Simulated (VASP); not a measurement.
Run report: BiB5, geometry relaxation (part 1 of 2)

BiB5 (P6/mmm, 6 atoms in the cell), computed with Kohn-Sham DFT of a periodic cell, PBE, VASP PAW PBE potentials, recommended, no spin polarisation (VASP 6.6.1).

The structure was made by swapping elements on the sites of another compound; it need not be a known phase. It belongs to a series of runs on one base structure; here: species swapped into the SrPd5 type (P6/mmm, No. 191).

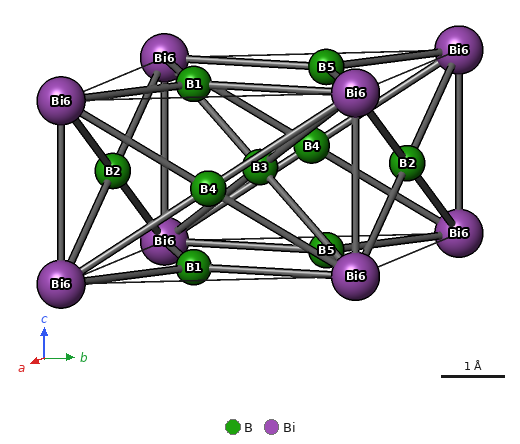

Fig. 1: The input geometry (ball-and-stick view of the cell of the calculation, seen slightly off an axis; atoms are numbered from 1 in the order of the input).

**INCAR**
```
SYSTEM = BiB5
PREC     = Accurate       ! precision mode
ENCUT    = 600            ! plane-wave cutoff, eV
EDIFF    = 1E-6           ! SCF threshold, eV
ISMEAR   = 0              ! smearing method
SIGMA    = 0.1            ! smearing width, eV
LREAL    = .FALSE.        ! projectors in reciprocal space
LASPH    = .TRUE.         ! aspherical terms in the spheres
NELM     = 100            ! most SCF steps
ALGO     = Normal         ! electronic algorithm
ISIF     = 3              ! what is computed and relaxed
LWAVE    = .FALSE.        ! write WAVECAR
LCHARG   = .FALSE.        ! write CHGCAR
GGA      = PE             ! functional
IBRION   = 2              ! ionic algorithm
NSW      = 100            ! ionic steps
EDIFFG   = -0.01          ! ionic threshold
```

**KPOINTS**
```
regular mesh
0
G
  9 9 12
  0 0 0
```

**POSCAR**
```
BiB5
1.0
    4.7951835048      0.0000000000      0.0000000000
   -2.3975917524      4.1527507309      0.0000000000
    0.0000000000      0.0000000000      2.9780236788
B Bi
5 1
Direct
    0.6666666667      0.3333333333      0.0000000000
    0.5000000000      0.0000000000      0.5000000000
    0.5000000000      0.5000000000      0.5000000000
    0.0000000000      0.5000000000      0.5000000000
    0.3333333333      0.6666666667      0.0000000000
    0.0000000000      0.0000000000      0.0000000000
```

Machine: 1 thread of Intel Xeon (Sapphire Rapids), 256 GiB of memory available, shared host.

Launch command:
```bash
mpirun -np 1 vasp_std > vasp.out
```

**OSZICAR**
```
N       E                     dE             d eps       ncg     rms          rms(c)
DAV:   1     0.233397451039E+03    0.23340E+03   -0.15994E+04  3208   0.191E+03
DAV:   2    -0.549130853793E+01   -0.23889E+03   -0.23104E+03  3249   0.449E+02
DAV:   3    -0.289714211492E+02   -0.23480E+02   -0.21956E+02  4301   0.124E+02
DAV:   4    -0.299230996890E+02   -0.95168E+00   -0.88682E+00  3991   0.206E+01
DAV:   5    -0.299552566426E+02   -0.32157E-01   -0.31959E-01  4695   0.387E+00    0.492E+00
DAV:   6    -0.283673803947E+02    0.15879E+01   -0.38929E+00  4426   0.170E+01    0.206E+00
DAV:   7    -0.283259268958E+02    0.41453E-01   -0.81650E-01  3926   0.505E+00    0.973E-01
DAV:   8    -0.283218537185E+02    0.40732E-02   -0.89368E-02  4007   0.277E+00    0.285E-01
DAV:   9    -0.283198987662E+02    0.19550E-02   -0.15403E-02  4439   0.946E-01    0.672E-02
DAV:  10    -0.283198172407E+02    0.81525E-04   -0.16241E-03  4109   0.309E-01    0.272E-02
DAV:  11    -0.283198148935E+02    0.23472E-05   -0.16838E-04  4294   0.101E-01    0.135E-02
DAV:  12    -0.283198128293E+02    0.20642E-05   -0.82976E-06  3855   0.258E-02    0.308E-03
DAV:  13    -0.283198122694E+02    0.55986E-06   -0.19463E-06  2582   0.892E-03
   1 F= -.28319812E+02 E0= -.28316878E+02  d E =-.283198E+02
       N       E                     dE             d eps       ncg     rms          rms(c)
DAV:   1    -0.283416372827E+02   -0.21824E-01   -0.72490E-01  3871   0.797E+00    0.659E-01
DAV:   2    -0.283284858536E+02    0.13151E-01   -0.25466E-02  3821   0.184E+00    0.374E-01
DAV:   3    -0.283228751014E+02    0.56108E-02   -0.13953E-02  4636   0.137E+00    0.671E-02
DAV:   4    -0.283228810810E+02   -0.59796E-05   -0.94676E-04  3637   0.303E-01    0.251E-02
DAV:   5    -0.283228729312E+02    0.81498E-05   -0.62232E-05  4846   0.862E-02    0.660E-03
DAV:   6    -0.283228709581E+02    0.19731E-05   -0.65934E-06  3730   0.255E-02    0.153E-03
DAV:   7    -0.283228709593E+02   -0.12196E-08   -0.33718E-07  2037   0.639E-03
   2 F= -.28322871E+02 E0= -.28320096E+02  d E =-.305869E-02
       N       E                     dE             d eps       ncg     rms          rms(c)
DAV:   1    -0.283270590152E+02   -0.41881E-02   -0.10010E-01  3835   0.301E+00    0.244E-01
DAV:   2    -0.283252374026E+02    0.18216E-02   -0.34695E-03  3728   0.680E-01    0.138E-01
DAV:   3    -0.283244581474E+02    0.77926E-03   -0.19180E-03  4650   0.510E-01    0.247E-02
DAV:   4    -0.283244556883E+02    0.24591E-05   -0.13021E-04  3609   0.115E-01    0.922E-03
DAV:   5    -0.283244532351E+02    0.24532E-05   -0.88886E-06  4610   0.343E-02    0.250E-03
DAV:   6    -0.283244531719E+02    0.63245E-07   -0.82177E-07  2068   0.101E-02
   3 F= -.28324453E+02 E0= -.28321817E+02  d E =-.464090E-02
       N       E                     dE             d eps       ncg     rms          rms(c)
DAV:   1    -0.283244555377E+02   -0.23026E-05   -0.11825E-04  3863   0.101E-01    0.832E-03
DAV:   2    -0.283244534248E+02    0.21129E-05   -0.40642E-06  3459   0.233E-02    0.473E-03
DAV:   3    -0.283244523898E+02    0.10350E-05   -0.21509E-06  3081   0.174E-02    0.837E-04
DAV:   4    -0.283244523099E+02    0.79962E-07   -0.23377E-07  1800   0.484E-03
   4 F= -.28324452E+02 E0= -.28321819E+02  d E =-.464004E-02
       N       E                     dE             d eps       ncg     rms          rms(c)
DAV:   1    -0.283248732608E+02   -0.42087E-03   -0.12006E-02  4212   0.172E+00    0.104E-01
DAV:   2    -0.283245595581E+02    0.31370E-03   -0.71951E-04  4254   0.456E-01    0.449E-02
DAV:   3    -0.283244947694E+02    0.64789E-04   -0.31713E-04  4322   0.271E-01    0.641E-03
DAV:   4    -0.283244933210E+02    0.14484E-05   -0.11932E-05  3804   0.398E-02    0.304E-03
DAV:   5    -0.283244929372E+02    0.38377E-06   -0.19201E-06  1971   0.224E-02
   5 F= -.28324493E+02 E0= -.28321849E+02  d E =-.406273E-04
```

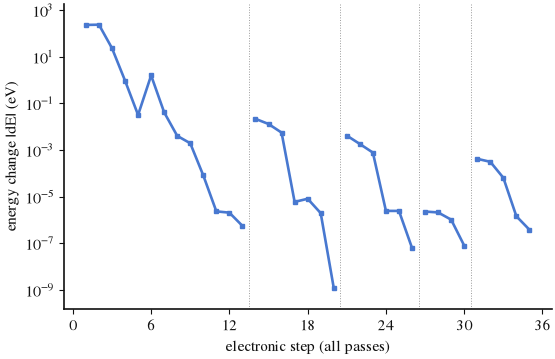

Fig. 2: Convergence of the self-consistent field: energy change |dE| against the electronic step. Each stretch between dotted lines is the SCF of one geometry step of a relaxation. The 5 ionic steps take 4 to 13 electronic steps each. The density is held fixed in the first few steps, and dE rises again when its update begins.

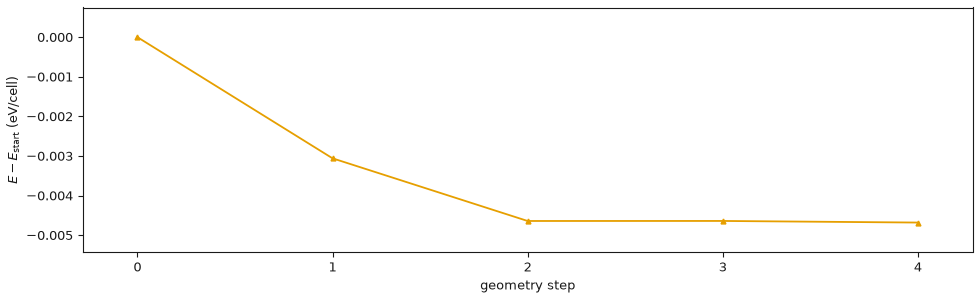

Fig. 3: Progress of the relaxation, step by step (steps are counted from 0).

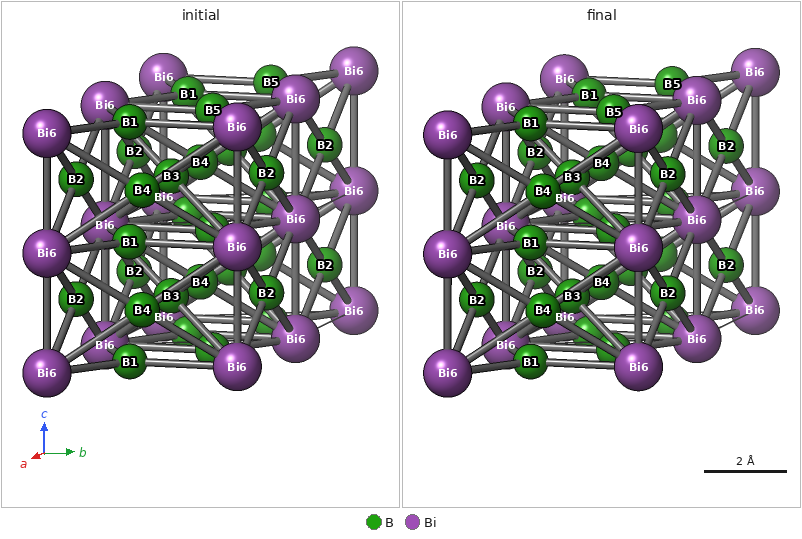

Fig. 4: Before (left) and after (right) the relaxation, at one scale (ball-and-stick view of the cell of the calculation, repeated 2 × 1 × 2, seen slightly off an axis). The energy falls by 4.7 meV per cell of the calculation in 4 geometry steps. All forces vanish by symmetry, so only the cell relaxes. The atoms keep their places relative to the cell (all moves are under 0.005 Å). Cell: a = b 4.795 → 4.807 Å (+0.2 %), c 2.978 → 2.960 Å (−0.6 %). Volume −0.1 %. Distances before and after: Bi6–Bi6 2.978 → 2.960 Å, B1–Bi6 2.769 → 2.775 Å. The space group stays P6/mmm (No. 191). (Atoms are counted from 1 in the order of the input.)

**Parts of OUTCAR**
```
SYSTEM = BiB5
   PREC = Accurate
   ENCUT = 600
   EDIFF = 1E-6
   ISMEAR = 0
   LREAL = .FALSE.
   LASPH = .TRUE.
   NELM = 100
   ISIF = 3
   GGA = PE
   IBRION = 2
   NSW = 100
   EDIFFG = -0.01

 ion  position               nearest neighbor table
   1  0.667  0.333  0.000-   2 2.03   2 2.03   4 2.03   4 2.03   3 2.03   3 2.03   6 2.77   6 2.77
                             6 2.77
   2  0.500  0.000  0.500-   1 2.03   5 2.03   1 2.03   5 2.03   6 2.82   6 2.82   6 2.82   6 2.82

   3  0.500  0.500  0.500-   1 2.03   5 2.03   1 2.03   5 2.03   6 2.82   6 2.82   6 2.82   6 2.82

   4  0.000  0.500  0.500-   1 2.03   5 2.03   1 2.03   5 2.03   6 2.82   6 2.82   6 2.82   6 2.82

   5  0.333  0.667  0.000-   2 2.03   2 2.03   4 2.03   4 2.03   3 2.03   3 2.03   6 2.77   6 2.77
                             6 2.77
   6  0.000  0.000  0.000-   1 2.77   5 2.77   5 2.77   1 2.77   1 2.77   5 2.77   3 2.82   4 2.82
                             4 2.82   4 2.82   4 2.82   3 2.82   3 2.82   3 2.82   2 2.82   2 2.82

  LATTYP: Found a hexagonal cell.
 ALAT       =     4.7951835048
 C/A-ratio  =     0.6210447787

  Lattice vectors:

 A1 = (   4.7951835048,   0.0000000000,   0.0000000000)
 A2 = (  -2.3975917524,   4.1527507309,   0.0000000000)
 A3 = (   0.0000000000,   0.0000000000,   2.9780236788)

Analysis of symmetry for initial positions (statically):
=====================================================================
 Subroutine PRICEL returns:
 Original cell was already a primitive cell.

 Routine SETGRP: Setting up the symmetry group for a
 hexagonal supercell.

 Subroutine GETGRP returns: Found 24 space group operations
 (whereof 24 operations were pure point group operations)
 out of a pool of 24 trial point group operations.

The static configuration has the point symmetry D_6h.

Analysis of symmetry for dynamics (positions and initial velocities):
=====================================================================
 Subroutine PRICEL returns:
 Original cell was already a primitive cell.

 Routine SETGRP: Setting up the symmetry group for a
 hexagonal supercell.

 Subroutine GETGRP returns: Found 24 space group operations
 (whereof 24 operations were pure point group operations)
 out of a pool of 24 trial point group operations.

The dynamic configuration has the point symmetry D_6h.

 Subroutine INISYM returns: Found 24 space group operations
 (whereof 24 operations are pure point group operations),
 and found     1 'primitive' translations

----------------------------------------------------------------------------------------

                                     Primitive cell

  volume of cell :      59.3020

  direct lattice vectors                    reciprocal lattice vectors
     4.795183505  0.000000000  0.000000000     0.208542593  0.120402122  0.000000000
    -2.397591752  4.152750731  0.000000000     0.000000000  0.240804244  0.000000000
     0.000000000  0.000000000  2.978023679     0.000000000  0.000000000  0.335793166

  length of vectors
     4.795183505  4.795183505  2.978023679     0.240804244  0.240804244  0.335793166

  position of ions in fractional coordinates (direct lattice)
     0.666666667  0.333333333  0.000000000
     0.500000000  0.000000000  0.500000000
     0.500000000  0.500000000  0.500000000
     0.000000000  0.500000000  0.500000000
     0.333333333  0.666666667  0.000000000
     0.000000000  0.000000000  0.000000000

  ion indices of the primitive-cell ions
   primitive index   ion index
                 1           1
                 2           2
                 3           3
                 4           4
                 5           5
                 6           6

----------------------------------------------------------------------------------------

 KPOINTS: regular mesh

Automatic generation of k-mesh.
 Grid dimensions read from file:
 generate k-points for:    9    9   12

 Generating k-lattice:

  Cartesian coordinates                     Fractional coordinates (reciprocal lattice)
     0.023171399  0.013378014  0.000000000     0.111111111  0.000000000  0.000000000
     0.000000000  0.026756027  0.000000000     0.000000000  0.111111111  0.000000000
     0.000000000  0.000000000  0.027982764     0.000000000  0.000000000  0.083333333

  Length of vectors
     0.026756027  0.026756027  0.027982764

  Shift w.r.t. Gamma in fractional coordinates (k-lattice)
     0.000000000  0.000000000  0.000000000

 Subroutine IBZKPT returns following result:
 ===========================================

 Found     84 irreducible k-points:

 Following reciprocal coordinates:
            Coordinates               Weight
  0.000000  0.000000  0.000000      1.000000
  0.111111  0.000000  0.000000      6.000000
  0.222222 -0.000000  0.000000      6.000000
  0.333333  0.000000  0.000000      6.000000
  0.444444 -0.000000  0.000000      6.000000
  0.111111  0.111111  0.000000      6.000000
  0.222222  0.111111  0.000000     12.000000
  0.333333  0.111111  0.000000     12.000000
  0.444444  0.111111  0.000000      6.000000
  0.222222  0.222222  0.000000      6.000000
  0.333333  0.222222  0.000000     12.000000
  0.333333  0.333333  0.000000      2.000000
  0.000000  0.000000  0.083333      2.000000
  0.111111  0.000000  0.083333     12.000000
  0.222222 -0.000000  0.083333     12.000000
  0.333333  0.000000  0.083333     12.000000
  0.444444 -0.000000  0.083333     12.000000
  0.111111  0.111111  0.083333     12.000000
  0.222222  0.111111  0.083333     24.000000
  0.333333  0.111111  0.083333     24.000000
  0.444444  0.111111  0.083333     12.000000
  0.222222  0.222222  0.083333     12.000000
  0.333333  0.222222  0.083333     24.000000
  0.333333  0.333333  0.083333      4.000000
 [... further k-points ...]
   k-points           NKPTS =     84   k-points in BZ     NKDIM =     84   number of bands    NBANDS=     19
   number of dos      NEDOS =    301   number of ions     NIONS =      6
   total plane-waves  NPLWV =  38400
   dimension x,y,z NGX =    40 NGY =   40 NGZ =   24
   dimension x,y,z NGXF=    80 NGYF=   80 NGZF=   48
   ions per type =               5   1
   NGX,Y,Z   is equivalent  to a cutoff of  13.87, 13.87, 13.40 a.u.
   NGXF,Y,Z  is equivalent  to a cutoff of  27.74, 27.74, 26.80 a.u.
 SYSTEM =  BiB5
   PREC   = accura    normal or accurate (medium, high low for compatibility)
   ISTART =      0    job   : 0-new  1-cont  2-samecut
   ICHARG =      2    charge: 1-file 2-atom 10-const
   ISPIN  =      1    spin polarized calculation?
   LNONCOLLINEAR =      F non collinear calculations
   LSORBIT =      F    spin-orbit coupling
   LASPH  =      T    aspherical Exc in radial PAW
   ENCUT  =  600.0 eV  44.10 Ry    6.64 a.u.   9.58  9.58  5.95*2*pi/ulx,y,z
   NELM   =    100;   NELMIN=  2; NELMDL= -5     # of ELM steps
   EDIFF  = 0.1E-05   stopping-criterion for ELM
   LREAL  =      F    real-space projection
   EDIFFG = -.1E-01   stopping-criterion for IOM
   NSW    =    100    number of steps for IOM
   IBRION =      2    ionic relax: 0-MD 1-quasi-New 2-CG
   NFREE  =      1    steps in history (QN), initial steepest desc. (CG)
   ISIF   =      3    stress and relaxation
   ISYM   =      2    0-nonsym 1-usesym 2-fastsym
   POTIM  = 0.5000    time-step for ionic-motion
   TEBEG  =    0.0;   TEEND  =   0.0 temperature during run
   PSTRESS=    0.0 pullay stress
   NELECT =      30.0000    total number of electrons
   NUPDOWN=      -1.0000    fix difference up-down
   EMIN   =  10.00;   EMAX   =-10.00  energy-range for DOS
   EFERMI =   0.00;   METHOD = LEGACY
   ISMEAR =     0;   SIGMA  =   0.10  broadening in eV -4-tet -1-fermi 0-gaus
   EFERMI_NEDOS =   21; number of points for ismear=-14 and -15
   IALGO  =     38    algorithm
   IMIX   =      4    mixing-type and parameters
     AMIX     =   0.40;   BMIX     =  1.00
     AMIX_MAG =   1.60;   BMIX_MAG =  1.00
  volume/ion in A,a.u.               =       9.88        66.70
  Fermi-wavevector in a.u.,A,eV,Ry     =   1.304444  2.465042 23.151328  1.701575
  Thomas-Fermi vector in A             =   2.435380
   LORBIT       =      0    0 simple, 1 ext, 2 COOP (PROOUT), +10 PAW based schemes
   GGA     = PE    functional components
   LHFCALC =     F    Hartree Fock is set to
   AEXX    =    0.0000 exact exchange contribution
   IVDW    =     0    specifies the selected vdW correction
   LEPSILON=     F    determine dielectric tensor
   LRPA    =     F    only Hartree local field effects (RPA)
 conjugate gradient relaxation of ions
 non-spin polarized calculation
 Gauss-broadening in eV      SIGMA  =   0.10
  energy-cutoff  :      600.00
  volume of cell :       59.30
 maximum number of plane-waves:      2004
 NGX is ok and might be reduce to    40
   NGX = 19   NGY = 19   NGZ = 11

--------------------------------------- Ionic step        1  -------------------------------------------

 number of electron      30.0000001 magnetization

 Free energy of the ion-electron system (eV)
  ---------------------------------------------------
  ext. energy  EPLUGINS =         0.00000000
  ---------------------------------------------------
  free energy    TOTEN  =       -28.31981227 eV

  energy without entropy =      -28.31394400  energy(sigma->0) =      -28.31687813

------------------------ aborting loop because EDIFF is reached ----------------------------------------

  FORCE on cell =-STRESS in cart. coord.  units (eV):
  Direction    XX          YY          ZZ          XY          YZ          ZX
  --------------------------------------------------------------------------------------
  -------------------------------------------------------------------------------------
  Total        0.3528589      0.3528589     -1.2515790      0.0000000      0.0000000      0.0000000
  in kB        9.5332820      9.5332820    -33.8142396      0.0000000      0.0000000      0.0000000
  external PRESSURE =      -4.9158919 kB  Pullay stress =       0.0000000 kB

 VOLUME and BASIS-vectors are now :
 -----------------------------------------------------------------------------
  energy-cutoff  :      600.00
  volume of cell :       59.30
      direct lattice vectors                 reciprocal lattice vectors
     4.795183505  0.000000000  0.000000000     0.208542593  0.120402122  0.000000000
    -2.397591752  4.152750731  0.000000000     0.000000000  0.240804244  0.000000000
     0.000000000  0.000000000  2.978023679     0.000000000  0.000000000  0.335793166

 POSITION                                       TOTAL-FORCE (eV/Angst)
```

(Continued in part 2 of 2.)

Run time: the PBE cell relaxation behind this (6 atoms in its input) needed 3.7 min of wall time on one MPI rank of Intel Xeon Platinum 8488C (Sapphire Rapids). The machine was shared with other jobs.

A closer look at the VASP input:

The output of the VASP run above holds a warning:

```
Your highest band is occupied at some k-points! Unless you are
performing a calculation for an insulator or semiconductor, without
unoccupied bands, you have included TOO FEW BANDS!! Please increase
the parameter NBANDS in file INCAR to ensure that the highest band
is unoccupied at all k-points. It is always recommended to include
a few unoccupied bands to accelerate the convergence of
molecular-dynamics runs (even for insulators or semiconductors),
since the presence of unoccupied bands improves wavefunction
prediction and helps to suppress 'band-crossings'.
```

With 19 bands the highest one wasn't always empty. A run without an empty band can't tell whether further states should be occupied, and if they should, its results are off.

The run was repeated with this line in the INCAR, and nothing else changed:

```
NBANDS = 27
```

The warning no longer appears.

|  | first run | second run |
| --- | --- | --- |
| energy per atom, σ → 0 (eV) | -4.7203 | -4.7203 |
| relaxed length of the first cell vector (Å) | 4.807 | 4.807 |
| relaxed length of the third cell vector (Å) | 2.960 | 2.960 |

Here the values hardly move, which could only be known by checking.

Both runs used VASP 6.6.1, the later one in a build with local bug fixes. The second took 206 s on one core of an Intel Xeon 6975P-C, on a shared host.
